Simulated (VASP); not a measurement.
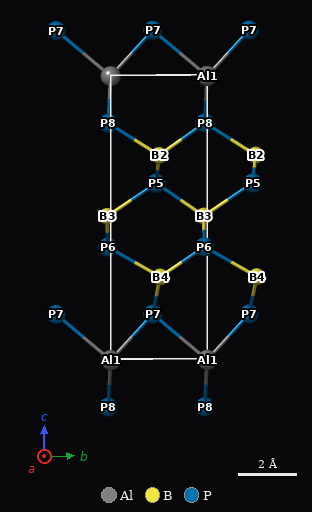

Starting structure of crystalline AlB3P4 (a generated structure, set up in P1). Style: ball-and-stick. Shown: the cell of the calculation, along the a axis.

The run lets cell and atoms move.

Level of theory: VASP 6.6.1, Kohn-Sham DFT of a periodic cell, PBE, VASP PAW PBE potentials, recommended.

The input:
```
PREC = Normal
ENCUT = 520
EDIFF = 1E-5
ISMEAR = 0
SIGMA = 0.15
LREAL = Auto
LASPH = T
NELM = 80
ALGO = Fast
ISIF = 3
LWAVE = F
LCHARG = F
GGA = PE
IBRION = 2
NSW = 110
EDIFFG = -0.03
ISYM = 0
KPAR = 2
```

Run as
```bash
cat potpaw_PBE.64/Al/POTCAR potpaw_PBE.64/B/POTCAR potpaw_PBE.64/P/POTCAR > POTCAR
mpirun -np 2 vasp_std > vasp.out
```

The structure:
```xyz
8
Lattice="3.2846 -0.0221 -0.0061 -0.0221 3.3622 0.0049 -0.0180 0.0143 9.8879" Properties=species:S:1:pos:R:3 pbc="T T T"
Al    0.1040    0.0146    9.8505
B     1.6784    1.6885    7.0900
B     3.1109    3.2329    4.9724
B     1.5689    1.7222    2.8579
P     3.1160    1.5745    6.1150
P     1.6222    3.2563    3.8992
P     3.2109    1.4454    1.5563
P     1.6511    3.2785    8.2158
```

Where does the relaxation end?

B4 moves most relative to the cell: 0.19 Å roughly along [1 −2 −1]. By element the largest moves are B 0.19 Å, Al 0.16 Å, P 0.15 Å. Cell: a 3.285 → 3.344 Å (+1.8 %), b 3.362 → 3.345 Å (−0.5 %), c 9.888 → 9.832 Å (−0.6 %), α 89.8° → 90.0°, β 90.2° → 90.1°, γ 90.8° → 90.0°. Volume +0.7 %. Near-neighbour distances that change, for instance: B2–P5 1.741 → 2.010 Å, Al1–P7 2.483 → 2.301 Å, B3–P6 1.835 → 2.010 Å, B4–P6 1.855 → 2.013 Å. Among the angles between lasting bonds that change: Al1–P7–B4 127.6° → 112.6°, P7–B4–P7 102.2° → 113.2°, B4–P7–B4 102.2° → 113.2°. The space group stays P1 (No. 1). After 18 geometry steps the energy has fallen by 195 meV per atom. Largest force component: 4.1 eV/Å at the start, 0.022 eV/Å at the end. Pressure: 4.36 GPa at the start and −0.02 GPa at the end.

History of the run:

```
step  E − E(0), meV/atom  largest force component, eV/Å  pressure, GPa  volume, Å³/atom
   0                0.00                         4.0985           4.36           13.649
   1              -78.49                         2.4195          -4.06           14.383
   2             -157.21                         0.9233          -2.85           14.031
   3             -183.13                         0.4863           0.84           13.633
   4             -183.28                         0.5521           1.18           13.601
   5             -190.77                         0.2767           0.31           13.698
   6             -191.02                         0.2773           0.15           13.718
   7             -192.93                         0.2017          -0.28           13.765
   8             -193.00                         0.2075          -0.36           13.776
   9             -193.96                         0.1234           0.05           13.736
  10             -194.07                         0.1506           0.23           13.719
  11             -194.48                         0.0961           0.00           13.746
  12             -194.55                         0.1180          -0.16           13.762
  13             -194.88                         0.0720          -0.14           13.759
  14             -194.98                         0.0826          -0.12           13.757
  15             -195.00                         0.0887          -0.12           13.756
  16             -195.15                         0.0359           0.11           13.734
  17             -195.15                         0.0372           0.11           13.733
  18             -195.19                         0.0217          -0.02           13.747
```

The end point in the same view:

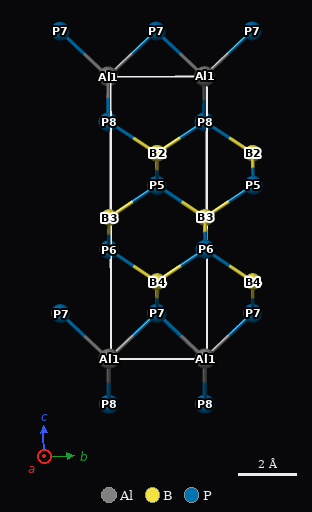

Time and hardware: the PBE cell relaxation behind this (8 atoms in its input) took 2.7 min (wall time) on 2 MPI ranks of Intel Xeon 6975P-C (Granite Rapids). The host was shared, so the time is rough.

A second look at the settings:

The output of the VASP run above holds a warning:

```
You have a (more or less) 'small supercell' and for smaller cells
it is recommended to use the reciprocal-space projection scheme!
The real-space optimization is not efficient for small cells and it
is also less accurate ...
Therefore, set LREAL=.FALSE. in the INCAR file.
```

LREAL = Auto evaluates the projectors on a real-space grid. That approximation is meant to save time in large cells, and LREAL = .FALSE. avoids its error.

So the calculation was run again with this line in the INCAR, all else as before:

```
LREAL = .FALSE.
```

The warning no longer appears.

|  | first run | second run |
| --- | --- | --- |
| relaxed volume per atom (Å³) | 13.75 | 13.75 |
| relaxed length of the first cell vector (Å) | 3.344 | 3.344 |
| relaxed length of the second cell vector (Å) | 3.345 | 3.345 |
| relaxed length of the third cell vector (Å) | 9.832 | 9.832 |

Here the values hardly move, which could only be known by checking.

Both runs used VASP 6.6.1, the later one in a build with local bug fixes. The second took 259 s on one core of an Intel Xeon 6975P-C, on a shared host.
